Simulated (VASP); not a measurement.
# BaTiO3: what each functional gives, and what it costs, part 3 of 6

How does the gap of BaTiO3 depend on the functional? LASPH is on for some levels and off for others; the table marks which. The start is a cell from a database of measured crystal structures.

VASP 6.6.1, plane waves and PAW; the level of theory is named at each step.

So far, least gap on mesh and path (eV): step 2 (bands, level LDA, k 4×4×4) 1.67; step 3 (bands, level PBEsol, k 4×4×4) 1.71; step 4 (bands, level PBE, k 4×4×4) 1.76; step 5 (bands, level r2SCAN, k 4×4×4) 2.15.

The database entry behind the starting cell differs from later determinations by our own check (c/a about 0.6 % short), so it need not match the best structure at ambient conditions.

## Step 6: Bands with TB-mBJ, k 4×4×4

This step: TB-mBJ; plane waves and PAW (Ba_sv, Ti_sv, O) (VASP 6.6.1).

TB-mBJ is a local potential fitted to gaps: it costs far less than a hybrid but gives no energy.

Contents of INCAR:

```
SYSTEM = BaTiO3
PREC = Accurate
ENCUT = 520
EDIFF = 1E-06
NELM = 150
ISMEAR = 0
SIGMA = 0.02
LREAL = .FALSE.
ALGO = Normal
METAGGA = MBJ
LASPH = .TRUE.
NBANDS = 35
LORBIT = 11
LWAVE = .FALSE.
LCHARG = .FALSE.
KPAR = 8
```

Contents of POSCAR:

```
BaTiO3
1.0
    3.9998000000      0.0000000000      0.0000000000
    0.0000000000      3.9998000000      0.0000000000
    0.0000000000      0.0000000000      4.0180000000
Ba Ti O
1 1 3
Direct
    0.0000000000      0.0000000000      0.0000000000
    0.5000000000      0.5000000000      0.4900000000
    0.5000000000      0.5000000000      0.0190000000
    0.5000000000      0.0000000000      0.5170000000
    0.0000000000      0.5000000000      0.5170000000
```

Contents of KPOINTS:

```
Automatic mesh
0
Gamma
4 4 4
0 0 0
```

Contents of KPOINTS_OPT:

```
Line mode
16
Line-mode
Reciprocal
  0.00000000   0.00000000   0.00000000 GAMMA
  0.00000000   0.50000000   0.00000000 X

  0.00000000   0.50000000   0.00000000 X
  0.50000000   0.50000000   0.00000000 M

  0.50000000   0.50000000   0.00000000 M
  0.00000000   0.00000000   0.00000000 GAMMA

  0.00000000   0.00000000   0.00000000 GAMMA
  0.00000000   0.00000000   0.50000000 Z

  0.00000000   0.00000000   0.50000000 Z
  0.00000000   0.50000000   0.50000000 R

  0.00000000   0.50000000   0.50000000 R
  0.50000000   0.50000000   0.50000000 A

  0.50000000   0.50000000   0.50000000 A
  0.00000000   0.00000000   0.50000000 Z

  0.00000000   0.50000000   0.00000000 X
  0.00000000   0.50000000   0.50000000 R

  0.50000000   0.50000000   0.00000000 M
  0.50000000   0.50000000   0.50000000 A
```

The projector-augmented-wave data sets are Ba_sv, Ti_sv and O (PBE family, release 64).

Command:

```console
mpirun -np 8 vasp_std
```

Numbers of over 12 decimals in the logs are rounded to 6 here.

The log of the run:

```text
[... set-up lines as in an earlier step ...]
 entering main loop
       N       E                     dE             d eps       ncg     rms          rms(c)
DAV:   1     0.892698502762E+03    0.89270E+03   -0.19561E+04  1260   0.123E+03
DAV:   2     0.481901793567E+03   -0.41080E+03   -0.38219E+03  1411   0.355E+02
DAV:   3     0.440960279987E+03   -0.40942E+02   -0.40317E+02  1830   0.109E+02
DAV:   4     0.439184292390E+03   -0.17760E+01   -0.17662E+01  1759   0.191E+01
[...]
DAV:   8     0.451275298854E+03    0.76932E+01   -0.83298E+00  1601   0.239E+01    0.439E+00
DAV:   9     0.450277915309E+03   -0.99738E+00   -0.23758E+00  1394   0.114E+01    0.654E+00
DAV:  10     0.454085563317E+03    0.38076E+01   -0.46600E+00  1374   0.184E+01    0.238E+00
[... 130 further cycles ...]
DAV: 141     0.451899404429E+03   -0.81825E-01   -0.37217E-03  1318   0.352E-01    0.242E+00
DAV: 142     0.451882004192E+03   -0.17400E-01   -0.17120E-04  1415   0.816E-02    0.243E+00
DAV: 143     0.451853777071E+03   -0.28227E-01   -0.28825E-03  1568   0.442E-01    0.245E+00
DAV: 144     0.451842370783E+03   -0.11406E-01   -0.23449E-03  1751   0.377E-01    0.249E+00
[...]
DAV: 148     0.452505601025E+03   -0.36895E-01   -0.11342E-02  1431   0.711E-01    0.193E+00
DAV: 149     0.452455997404E+03   -0.49604E-01   -0.46390E-03  1421   0.546E-01    0.202E+00
DAV: 150     0.452407333395E+03   -0.48664E-01   -0.20460E-03  1550   0.356E-01
 -----------------------------------------------------------------------------
|                                                                             |
|           W    W    AA    RRRRR   N    N  II  N    N   GGGG   !!!           |
|           W    W   A  A   R    R  NN   N  II  NN   N  G    G  !!!           |
|           W    W  A    A  R    R  N N  N  II  N N  N  G       !!!           |
|           W WW W  AAAAAA  RRRRR   N  N N  II  N  N N  G  GGG   !            |
|           WW  WW  A    A  R   R   N   NN  II  N   NN  G    G                |
|           W    W  A    A  R    R  N    N  II  N    N   GGGG   !!!           |
|                                                                             |
|     The electronic self-consistency was not achieved in the given           |
|     number of steps (NELM). The forces and other quantities evaluated       |
|     might not be reliable so examine the results carefully. If you find     |
|     spurious results, we suggest increasing NELM, if you were close to      |
|     convergence or switching to a different ALGO or adjusting the           |
|     density mixing parameters otherwise.                                    |
|                                                                             |
 -----------------------------------------------------------------------------

   1 F= 0.45240733E+03 E0= 0.45240733E+03  d E =-.503112E-13
 Start KPOINTS_OPT (optional k-point list driver)
k-point batch [1-18\144]
       N       E                     dE             ncg
DAV:   1     0.912932569723E+03   -0.81267E+04     1260
DAV:   2    -0.626575901737E+04   -0.71787E+04     1388
DAV:   3    -0.696617314691E+04   -0.70041E+03     1721
DAV:   4    -0.699366603217E+04   -0.27493E+02     1816
[...]
DAV:   8    -0.699441728698E+04   -0.22816E-04     1354
DAV:   9    -0.699441728810E+04   -0.11163E-05     1200
DAV:  10    -0.699441728815E+04   -0.56167E-07     1132
[...]
k-point batch [127-144\144]
       N       E                     dE             ncg
DAV:   1     0.104276821907E+04   -0.24734E+05     1260
DAV:   2    -0.632344037298E+04   -0.73662E+04     1348
DAV:   3    -0.712090595802E+04   -0.79747E+03     1896
DAV:   4    -0.715912696162E+04   -0.38221E+02     1683
[...]
DAV:   8    -0.716048026711E+04   -0.20041E-04     1263
DAV:   9    -0.716048026828E+04   -0.11675E-05     1191
DAV:  10    -0.716048026834E+04   -0.55403E-07     1066
```

Run time: 2.1 min. Hardware: 8 MPI ranks of Intel Xeon 6975P-C (Granite Rapids), shared host; peak memory 1.9 GiB.

From OUTCAR (step 6):

```text
 k-point     1 :       0.0000    0.0000    0.0000
  band No.  band energies     occupation
    ...
     16       3.0236      2.00000
     17       3.1049      2.00000
     18       3.8105      2.00000
     19       3.8674      2.00000
     20       3.8674      2.00000
     21       6.9624      0.00000
     22       7.1214      0.00000
     23       7.1214      0.00000
     24       8.3393      0.00000
     25       8.5015      0.00000
    ...

  Total      -96.1163125    -96.1163125    -95.0616093      0.0000000     -0.0000000      0.0000000
  in kB    -2395.6380300  -2395.6380300  -2369.3502223      0.0000000     -0.0000000      0.0000000
  external PRESSURE =   -2386.8754274 kB  Pullay stress =       0.0000000 kB

 POSITION                                       TOTAL-FORCE (eV/Angst)
 -----------------------------------------------------------------------------------
      0.00000      0.00000      0.00000         0.000000      0.000000      0.303617
      1.99990      1.99990      1.96882         0.000000      0.000000      0.156046
      1.99990      1.99990      0.07634        -0.000000      0.000000     -0.207452
      1.99990      0.00000      2.07731         0.000000      0.000000     -0.126106
      0.00000      1.99990      2.07731         0.000000     -0.000000     -0.126106
 -----------------------------------------------------------------------------------
    total drift:                                0.000000     -0.000000      0.299357

  FREE ENERGIE OF THE ION-ELECTRON SYSTEM (eV)
  ---------------------------------------------------
  free  energy   TOTEN  =       452.4073333948 eV

  energy  without entropy=      452.4073333948  energy(sigma->0) =      452.40733339

[... 8 parts as in an earlier step ...]

[... 11 further parts left out ...]
[key lines of the parts left out:]
E-fermi :   4.2605
```

EDIFF was not reached within NELM cycles, so the run counts as unconverged.

## Step 7: Bands with AM05, k 4×4×4

This step: AM05; plane waves and PAW (Ba_sv, Ti_sv, O) (VASP 6.6.1).

AM05 is built from the electron gas and the surface model, and does well on lattice constants.

Edit INCAR of step 6 so:

```diff
@@ -4,3 +4,3 @@
 EDIFF = 1E-06
-NELM = 150
+NELM = 100
 ISMEAR = 0
@@ -9,4 +9,3 @@
 ALGO = Normal
-METAGGA = MBJ
-LASPH = .TRUE.
+GGA = AM
 NBANDS = 35
```

POSCAR is that of step 6.

KPOINTS is that of step 6.

KPOINTS_OPT is that of step 6.

Command:

```console
mpirun -np 8 vasp_std
```

The log of the run:

```text
[... set-up lines as in an earlier step ...]
 entering main loop
       N       E                     dE             d eps       ncg     rms          rms(c)
DAV:   1     0.400177254873E+03    0.40018E+03   -0.19710E+04  1260   0.124E+03
DAV:   2    -0.848028119868E+01   -0.40866E+03   -0.37872E+03  1384   0.355E+02
DAV:   3    -0.492475345375E+02   -0.40767E+02   -0.40140E+02  1814   0.110E+02
DAV:   4    -0.508732189787E+02   -0.16257E+01   -0.16197E+01  1759   0.187E+01
[...]
DAV:  13    -0.407665151046E+02   -0.33984E-04   -0.83395E-05  1492   0.613E-02    0.133E-02
DAV:  14    -0.407665149260E+02    0.17867E-06   -0.13955E-05  1790   0.237E-02    0.100E-02
DAV:  15    -0.407665158502E+02   -0.92417E-06   -0.41112E-06  1382   0.130E-02
   1 F= -.40766516E+02 E0= -.40766516E+02  d E =-.887878E-58
 Start KPOINTS_OPT (optional k-point list driver)
k-point batch [1-18\144]
       N       E                     dE             ncg
DAV:   1     0.402229951020E+03   -0.86374E+04     1260
DAV:   2    -0.644213485215E+04   -0.68444E+04     1391
DAV:   3    -0.711343657843E+04   -0.67130E+03     1724
DAV:   4    -0.713828584280E+04   -0.24849E+02     1760
DAV:   5    -0.713884526630E+04   -0.55942E+00     1471
DAV:   6    -0.713885786177E+04   -0.12595E-01     1575
DAV:   7    -0.713885829194E+04   -0.43017E-03     1524
DAV:   8    -0.713885830885E+04   -0.16910E-04     1369
DAV:   9    -0.713885830957E+04   -0.72136E-06     1218
[...]
k-point batch [127-144\144]
       N       E                     dE             ncg
DAV:   1     0.543577770309E+03   -0.25233E+05     1263
DAV:   2    -0.652226849175E+04   -0.70658E+04     1356
DAV:   3    -0.729173200069E+04   -0.76946E+03     1843
DAV:   4    -0.732516106877E+04   -0.33429E+02     1664
DAV:   5    -0.732607321594E+04   -0.91215E+00     1725
DAV:   6    -0.732608759121E+04   -0.14375E-01     1576
DAV:   7    -0.732608811892E+04   -0.52771E-03     1733
DAV:   8    -0.732608814301E+04   -0.24091E-04     1162
DAV:   9    -0.732608814387E+04   -0.85707E-06     1210
```

The job ended after 29 s (8 MPI ranks; peak memory 1.8 GiB; 3.8 min of CPU time).

Parts of OUTCAR (step 7):

```text
  Total       -0.6532487     -0.6532487     -0.2573209      0.0000000      0.0000000      0.0000000
  in kB      -16.2818092    -16.2818092     -6.4135589      0.0000000      0.0000000      0.0000000
  external PRESSURE =     -12.9923924 kB  Pullay stress =       0.0000000 kB

 POSITION                                       TOTAL-FORCE (eV/Angst)
 -----------------------------------------------------------------------------------
      0.00000      0.00000      0.00000         0.000000      0.000000      0.051725
      1.99990      1.99990      1.96882         0.000000      0.000000     -0.272533
      1.99990      1.99990      0.07634         0.000000     -0.000000      0.404666
      1.99990      0.00000      2.07731         0.000000      0.000000     -0.091929
      0.00000      1.99990      2.07731         0.000000      0.000000     -0.091929
 -----------------------------------------------------------------------------------
    total drift:                                0.000000      0.000000     -0.000147

  FREE ENERGIE OF THE ION-ELECTRON SYSTEM (eV)
  ---------------------------------------------------
  free  energy   TOTEN  =       -40.7665158502 eV

  energy  without entropy=      -40.7665158502  energy(sigma->0) =      -40.76651585

[... 2 parts as in an earlier step ...]

[... 1 further part left out ...]
[key lines of the parts left out:]
E-fermi :   3.9875
```

Electronic bands along the path, in eV, zero at the valence-band top; v1 is the highest filled band, c1 the lowest empty one:

```tsv
point	v4	v3	v2	v1	c1	c2	c3	c4
Γ	-1.15	-0.31	-0.29	-0.29	1.71	1.94	1.94	3.97
X	-1.86	-1.76	-0.95	-0.85	2.08	3.47	3.50	4.03
M	-1.78	-0.98	-0.98	-0.09	3.52	3.52	3.91	4.70
Γ	-1.15	-0.31	-0.29	-0.29	1.71	1.94	1.94	3.97
Z	-1.97	-1.97	-0.71	-0.71	1.88	3.53	3.53	3.97
R	-1.74	-0.91	-0.90	-0.17	3.49	3.54	3.89	4.81
A	-2.44	-0.08	-0.08	0.00	4.15	4.15	4.15	6.49
Z	-1.97	-1.97	-0.71	-0.71	1.88	3.53	3.53	3.97
jump to X	-1.86	-1.76	-0.95	-0.85	2.08	3.47	3.50	4.03
R	-1.74	-0.91	-0.90	-0.17	3.49	3.54	3.89	4.81
jump to M	-1.78	-0.98	-0.98	-0.09	3.52	3.52	3.91	4.70
A	-2.44	-0.08	-0.08	0.00	4.15	4.15	4.15	6.49
```

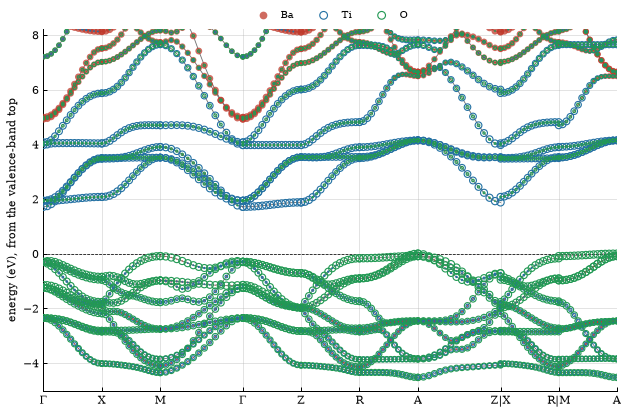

Electronic bands along the path; dots are coloured as in the legend, and their area grows with the weight.

The gap is 1.71 eV, indirect, from A to Γ. Against LDA that is +0.05 eV; the cost is about the same.

## Step 8: Starting orbitals for the hybrid

This step: PBE; plane waves and PAW (Ba_sv, Ti_sv, O) (VASP 6.6.1).

A hybrid converges badly from random orbitals, so a cheap semilocal run writes a WAVECAR on the same mesh first.

Contents of INCAR:

```
SYSTEM = BaTiO3
PREC = Accurate
ENCUT = 520
EDIFF = 1E-05
NELM = 100
ISMEAR = 0
SIGMA = 0.02
LREAL = .FALSE.
ALGO = Normal
GGA = PE
NBANDS = 26
LORBIT = 11
LWAVE = .TRUE.
LCHARG = .FALSE.
KPAR = 8
```

POSCAR is that of step 7.

KPOINTS is that of step 7.

Command:

```console
mpirun -np 8 vasp_std
```

The log of the run:

```text
[... set-up lines as in an earlier step ...]
 entering main loop
       N       E                     dE             d eps       ncg     rms          rms(c)
DAV:   1     0.439172776241E+03    0.43917E+03   -0.21169E+04   936   0.166E+03
DAV:   2    -0.896195206010E+01   -0.44813E+03   -0.43254E+03  1144   0.452E+02
DAV:   3    -0.490774419232E+02   -0.40115E+02   -0.39919E+02  1370   0.136E+02
DAV:   4    -0.508307135723E+02   -0.17533E+01   -0.17511E+01  1374   0.243E+01
DAV:   5    -0.508925842805E+02   -0.61871E-01   -0.61864E-01  1336   0.328E+00    0.231E+01
DAV:   6    -0.401599956430E+02    0.10733E+02   -0.66035E+01  1340   0.714E+01    0.996E+00
DAV:   7    -0.401226131515E+02    0.37382E-01   -0.10658E+01  1172   0.240E+01    0.660E+00
DAV:   8    -0.399545095374E+02    0.16810E+00   -0.88450E-01  1212   0.853E+00    0.303E+00
DAV:   9    -0.399855153014E+02   -0.31006E-01   -0.26588E-01  1288   0.395E+00    0.124E+00
DAV:  10    -0.399727338333E+02    0.12781E-01   -0.67159E-02  1130   0.279E+00    0.440E-01
DAV:  11    -0.399712261150E+02    0.15077E-02   -0.73222E-03  1346   0.719E-01    0.855E-02
DAV:  12    -0.399712129613E+02    0.13154E-04   -0.42729E-04  1142   0.151E-01    0.351E-02
DAV:  13    -0.399711884133E+02    0.24548E-04   -0.18120E-04  1140   0.141E-01    0.135E-02
DAV:  14    -0.399711900412E+02   -0.16279E-05   -0.25758E-05   890   0.418E-02
   1 F= -.39971190E+02 E0= -.39971190E+02  d E =-.133725E-12
 writing wavefunctions
```

Wall time 5 s (8 MPI ranks); peak memory 1.5 GiB.

Parts of OUTCAR (step 8):

```text
   k-points           NKPTS =     18   k-points in BZ     NKDIM =     18   number of bands    NBANDS=     26

   NELECT =      40.0000    total number of electrons

 E-fermi :   3.9415

 k-point     1 :       0.0000    0.0000    0.0000
  band No.  band energies     occupation
    ...
     16       2.6214      2.00000
     17       2.7139      2.00000
     18       3.5432      2.00000
     19       3.5575      2.00000
     20       3.5575      2.00000
     21       5.6087      0.00000
     22       5.8262      0.00000
     23       5.8262      0.00000
     24       7.8039      0.00000
     25       7.9015      0.00000
    ...

  Total        1.5766380      1.5766380      1.9771106      0.0000000     -0.0000000      0.0000000
  in kB       39.2967011     39.2967011     49.2782252      0.0000000     -0.0000000      0.0000000
  external PRESSURE =      42.6238758 kB  Pullay stress =       0.0000000 kB

 POSITION                                       TOTAL-FORCE (eV/Angst)
 -----------------------------------------------------------------------------------
      0.00000      0.00000      0.00000         0.000000     -0.000000      0.071789
      1.99990      1.99990      1.96882         0.000000     -0.000000     -0.196006
      1.99990      1.99990      0.07634         0.000000      0.000000      0.302944
      1.99990      0.00000      2.07731         0.000000     -0.000000     -0.089364
      0.00000      1.99990      2.07731        -0.000000      0.000000     -0.089364
 -----------------------------------------------------------------------------------
    total drift:                                0.000000      0.000000      0.000807

  FREE ENERGIE OF THE ION-ELECTRON SYSTEM (eV)
  ---------------------------------------------------
  free  energy   TOTEN  =       -39.9711900412 eV

  energy  without entropy=      -39.9711900412  energy(sigma->0) =      -39.97119004

[... 7 parts as in an earlier step ...]

[... 9 further parts left out ...]
```

The gap is read at the computed k points alone, so it is an upper bound if they miss the band edges. At this level the cell is under a pressure of 4.3 GPa, so at these settings it is away from equilibrium.

A gap read on the k-mesh alone can miss the band edges.

This step gave:

- SCF cycles: 14
- bands: 26
- free energy (TOTEN): -39.97 eV
- Fermi energy: 3.942 eV
- pressure: 4.262 GPa
- gap on the k-mesh: 1.759 eV
- least direct gap on the k-mesh: 2.051 eV

Force by atom:

```tsv
atom	x (eV/Å)	y (eV/Å)	z (eV/Å)	size
Ba1	0.000	0.000	0.072	0.072
Ti2	0.000	0.000	-0.196	0.196
O3	0.000	0.000	0.303	0.303
O4	0.000	0.000	-0.089	0.089
O5	0.000	0.000	-0.089	0.089
```

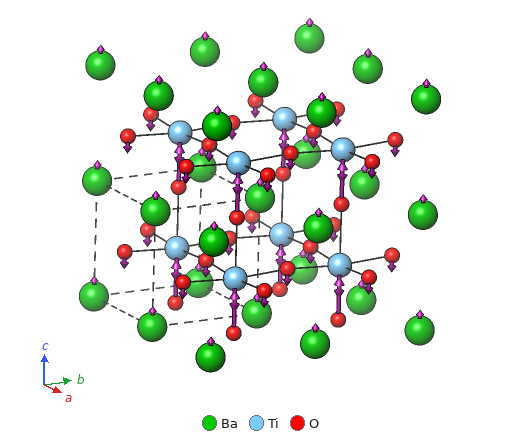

Force as arrows, the longest 0.303 eV/Å. 2×2×2 cells are drawn. Some periodic images of atoms are drawn too.

## Getting the failed run to converge

The band run in step 6 didn't reach self-consistency in the 150 steps that NELM allowed. Late in its longest cycle it stood at:

```text
DAV: 148     0.452505601025E+03   -0.36895E-01   -0.11342E-02  1431   0.711E-01    0.193E+00
DAV: 149     0.452455997404E+03   -0.49604E-01   -0.46390E-03  1421   0.546E-01    0.202E+00
DAV: 150     0.452407333395E+03   -0.48664E-01   -0.20460E-03  1550   0.356E-01
```

VASP says so:

```text
 -----------------------------------------------------------------------------
|                                                                             |
|           W    W    AA    RRRRR   N    N  II  N    N   GGGG   !!!           |
|           W    W   A  A   R    R  NN   N  II  NN   N  G    G  !!!           |
|           W    W  A    A  R    R  N N  N  II  N N  N  G       !!!           |
|           W WW W  AAAAAA  RRRRR   N  N N  II  N  N N  G  GGG   !            |
|           WW  WW  A    A  R   R   N   NN  II  N   NN  G    G                |
|           W    W  A    A  R    R  N    N  II  N    N   GGGG   !!!           |
|                                                                             |
|     The electronic self-consistency was not achieved in the given           |
|     number of steps (NELM). The forces and other quantities evaluated       |
|     might not be reliable so examine the results carefully. If you find     |
|     spurious results, we suggest increasing NELM, if you were close to      |
|     convergence or switching to a different ALGO or adjusting the           |
|     density mixing parameters otherwise.                                    |
|                                                                             |
 -----------------------------------------------------------------------------
```

The first run and the new tries:

| run | outcome | wall time |
| --- | --- | --- |
| first run | not converged after 150 cycles | 2.1 min |
| the same settings | stopped with an error | 3.1 min |
| gentler mixing of the density and more electronic steps | stopped with an error | 1.7 min |
| the data sets Ba_sv_GW + Ti_sv_GW + O_GW at 520 eV and more electronic steps | converged after 72 cycles | 2.2 min |

The first run was on 8 MPI ranks of Intel Xeon 6975P-C (Granite Rapids), shared host. The new runs used another build of VASP 6.6.1, on 8 MPI ranks of AMD EPYC (Zen 4) in a virtual machine, shared host. The input that worked differs from the first in these lines:

```diff
-NELM = 150
+NELM = 300
-NBANDS = 35
```

Started by `mpirun -np 8 vasp_std`, it ends with:

```text
DAV:  70     0.450650590526E+03    0.15654E-04   -0.15607E-09   504   0.704E-04    0.459E-05
DAV:  71     0.450650593478E+03    0.29514E-05   -0.10750E-09   488   0.731E-04    0.471E-05
DAV:  72     0.450650593844E+03    0.36616E-06   -0.82025E-10   496   0.529E-04
   1 F= 0.45065059E+03 E0= 0.45065059E+03  d E =-.154500E-17
```

Among its results: gap 2.537 eV. The run that converged has the data sets Ba_sv_GW, Ti_sv_GW and O_GW in place of Ba_sv, Ti_sv and O. Gentler mixing on the first data sets didn't help. The new run's energies have another zero than those of runs on the first data sets.

(Continued in part 4 of 6.)

[Lines on the potential files, build, host, timing and source positions are cut from VASP's logs without a mark.]

[Logs are printed without paths, hosts, clocks, repeated set-up lines and the standing remarks that a program may print on its own settings, such as how far it seeks lower states.]

[Hosts, paths, dates, database ids (printed as entryN), source tags and the programs' standing remarks are cut or masked in the printed files.]

[In band tables of VASP the shares of atoms and orbitals are scaled to a sum of 1 inside the atoms' spheres.]
